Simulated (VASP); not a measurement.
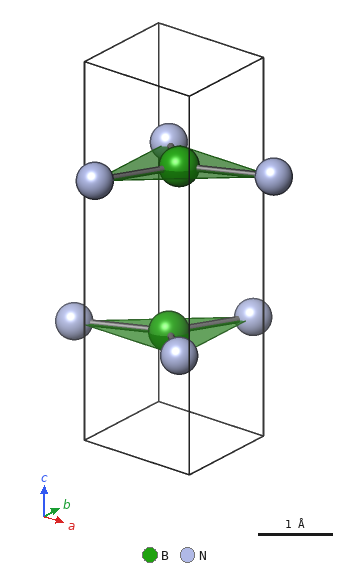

Solid BN (set up in P6_3/mmc), before the relaxation. The picture is a polyhedral view of the cell of the calculation, seen slightly off an axis.

The run lets cell and atoms move.

Method: Kohn-Sham DFT of a periodic cell, PBE with D3(BJ), VASP PAW PBE potentials, recommended in VASP 6.6.1.

The input:
```
PREC = Accurate ; ENCUT = 250
EDIFF = 1E-7 ; ISMEAR = 0
SIGMA = 0.02 ; LREAL = False
LASPH = True ; NELM = 60
ALGO = Normal ; ISIF = 3
LWAVE = False ; LCHARG = False
GGA = PE ; IVDW = 12
IBRION = 2 ; NSW = 80
EDIFFG = -0.002
```

Run as
```bash
cat potpaw_PBE.64/B/POTCAR potpaw_PBE.64/N/POTCAR > POTCAR
mpirun -np 1 vasp_std > vasp.out
```

The structure:
```xyz
4
Lattice="2.4397 0.0000 0.0000 -1.2198 2.1128 0.0000 0.0000 0.0000 5.2859" Properties=species:S:1:pos:R:3 pbc="T T T"
B     0.0000    1.4085    1.3215
B     1.2198    0.7043    3.9644
N     0.0000    1.4085    3.9644
N     1.2198    0.7043    1.3215
```

Predict the outcome.

No atom moves by more than 0.005 Å relative to the cell. The drawn cell changes as follows: a = b 2.440 → 2.427 Å (−0.5 %), c 5.286 → 4.758 Å (−10.0 %); the volume changes by −10.9 %. Some distances before and after: B–N 1.409 → 1.401 Å. The space group stays P6_3/mmc (No. 194). The energy falls by 126 meV per atom in 9 geometry steps. All forces vanish by symmetry, so only the cell relaxes. The pressure goes from −33.76 to −0.02 GPa. At step 1 the optimiser overshot: the energy rose above the start, and the next steps came back. The volume changes by over a tenth within one run on a fixed set of plane waves, so the end point should be relaxed again from the new cell.

History of the run:

```
step  E − E(0), meV/atom  pressure, GPa  volume, Å³/atom
   0                0.00         -33.76            6.812
   1               39.51          79.10            5.484
   2              -80.90          11.62            6.195
   3             -102.43          -4.74            5.937
   4             -126.27           1.49            6.054
   5             -126.26           1.32            6.051
   6             -126.21          -2.00            6.090
   7             -126.33          -0.11            6.068
   8             -126.34          -0.01            6.070
   9             -126.34          -0.02            6.070
```

The end point in the same view:

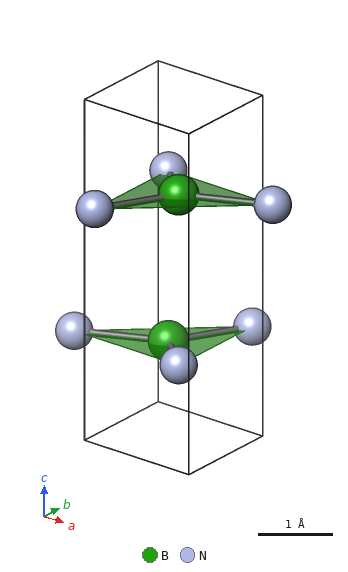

Run time: the PBE+D3(BJ) cell relaxation behind this (4 atoms in its input) needed 54 s (wall time) on one MPI rank of Intel Xeon Platinum 8488C (Sapphire Rapids). The host was shared with other jobs.

Refining the calculation:

There is a fault in the input of the VASP run above. ENCUT = 250 eV lies below the default cutoff (ENMAX) of the N potential. An incomplete basis shows most in the stress, where it acts as a false pressure (Pulay stress), and so also in a relaxed cell. The usual choice for stresses is about 1.3 times the largest ENMAX.

The run was repeated with this line in the INCAR, all else as before:

```
ENCUT = 520
```

|  | first run | second run |
| --- | --- | --- |
| relaxed volume per atom (Å³) | 6.07 | 8.32 |
| relaxed length of the first cell vector (Å) | 2.427 | 2.506 |
| relaxed length of the third cell vector (Å) | 4.758 | 6.124 |
| gap on the k mesh (eV) | 3.79 | 4.16 |

With the change the relaxed volume per atom grows by 2.25 Å³ (37 %) and the gap rises by 0.37 eV. As far as this setting goes, the second run's values are the better ones. But the second run ends far from its input cell, whose plane waves it kept, so it should be relaxed again from there. The other settings and the input cell are as before, and weren't tested. The table's cell vectors are those of the input file, which needn't be the axes named or drawn above.

Both runs used VASP 6.6.1, the later one in a build with local bug fixes that don't change this comparison. The second took 146 s on one core of an Intel Xeon Platinum 8375C, on a shared host.
